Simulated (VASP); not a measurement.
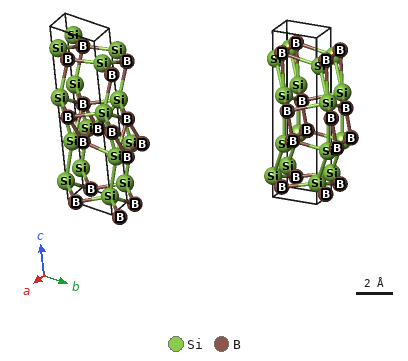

Two geometries of crystalline SiB (a generated structure, set up in P1), drawn at one scale. One is the start of a relaxation, the other its converged end. A ball-and-stick model of the cell of the calculation, reduced to other axes, repeated 2 × 2 × 1 with one cell outlined, seen slightly off an axis. Lengths and directions refer to the drawn axes.

The calculation used VASP 6.6.1, Kohn-Sham DFT of a periodic cell, PBE, VASP PAW PBE potentials, recommended. Set-up: plane-wave cutoff 520 eV; k-point mesh 8 × 8 × 3; occupations gaussian; smearing width 0.15 eV; no spin polarisation.

Q: Which geometry has the lower energy?

A: The left one is the relaxed one. The run lets cell and atoms move. A B atom moves most relative to the cell: 0.65 Å along [2 1 −1]. Largest moves by element: B 0.65 Å, Si 0.49 Å. Cell: a 3.346 → 3.405 Å (+1.8 %), b 3.368 → 3.432 Å (+1.9 %), c 9.479 → 9.832 Å (+3.7 %), α 89.8° → 104.2°, β 89.6° → 94.7°, γ 60.9° → 60.7°. Volume +4.0 %. Among the contacts that change: B–Si 2.431 → 3.489 Å, Si–Si 2.938 → 3.966 Å, B–Si 3.125 → 2.134 Å, Si–Si 2.440 → 3.173 Å. Among the angles between lasting bonds that change: Si–Si–B 64.5° → 100.8°, Si–B–B 101.3° → 65.8°, Si–B–Si 70.8° → 99.1°. The space group stays P1 (No. 1). The energy falls by 3.894 eV per cell of the calculation in 78 geometry steps. The largest force component goes from 7.8 to 0.026 eV/Å. Pressure: 14.50 GPa at the start and 0.12 GPa at the end.

Run time: the PBE cell relaxation behind this (8 atoms in its input) took 17 min (wall time) on 2 MPI ranks of Intel Xeon Platinum 8488C (Sapphire Rapids). The command was `mpirun -np 2 vasp_std > vasp.out`. The host was shared with other jobs.

A second look at the settings:

The output of the VASP run above holds a warning:

```
You have a (more or less) 'small supercell' and for smaller cells
it is recommended to use the reciprocal-space projection scheme!
The real-space optimization is not efficient for small cells and it
is also less accurate ...
Therefore, set LREAL=.FALSE. in the INCAR file.
```

LREAL = Auto evaluates the projectors on a real-space grid. That approximation is meant to save time in large cells, and LREAL = .FALSE. avoids its error.

The run was repeated with this line in the INCAR, and nothing else changed:

```
LREAL = .FALSE.
```

The warning no longer appears.

|  | first run | second run |
| --- | --- | --- |
| relaxed length of the first cell vector (Å) | 3.432 | 3.433 |
| relaxed length of the third cell vector (Å) | 9.832 | 9.833 |

Here the values hardly move, which could only be known by checking. The table's cell vectors are those of the input file, which needn't be the axes named or drawn above.

Both runs used VASP 6.6.1, the later one in a build with local bug fixes. The second took 53 min on one core of an Intel Xeon Platinum 8375C, on a shared host.
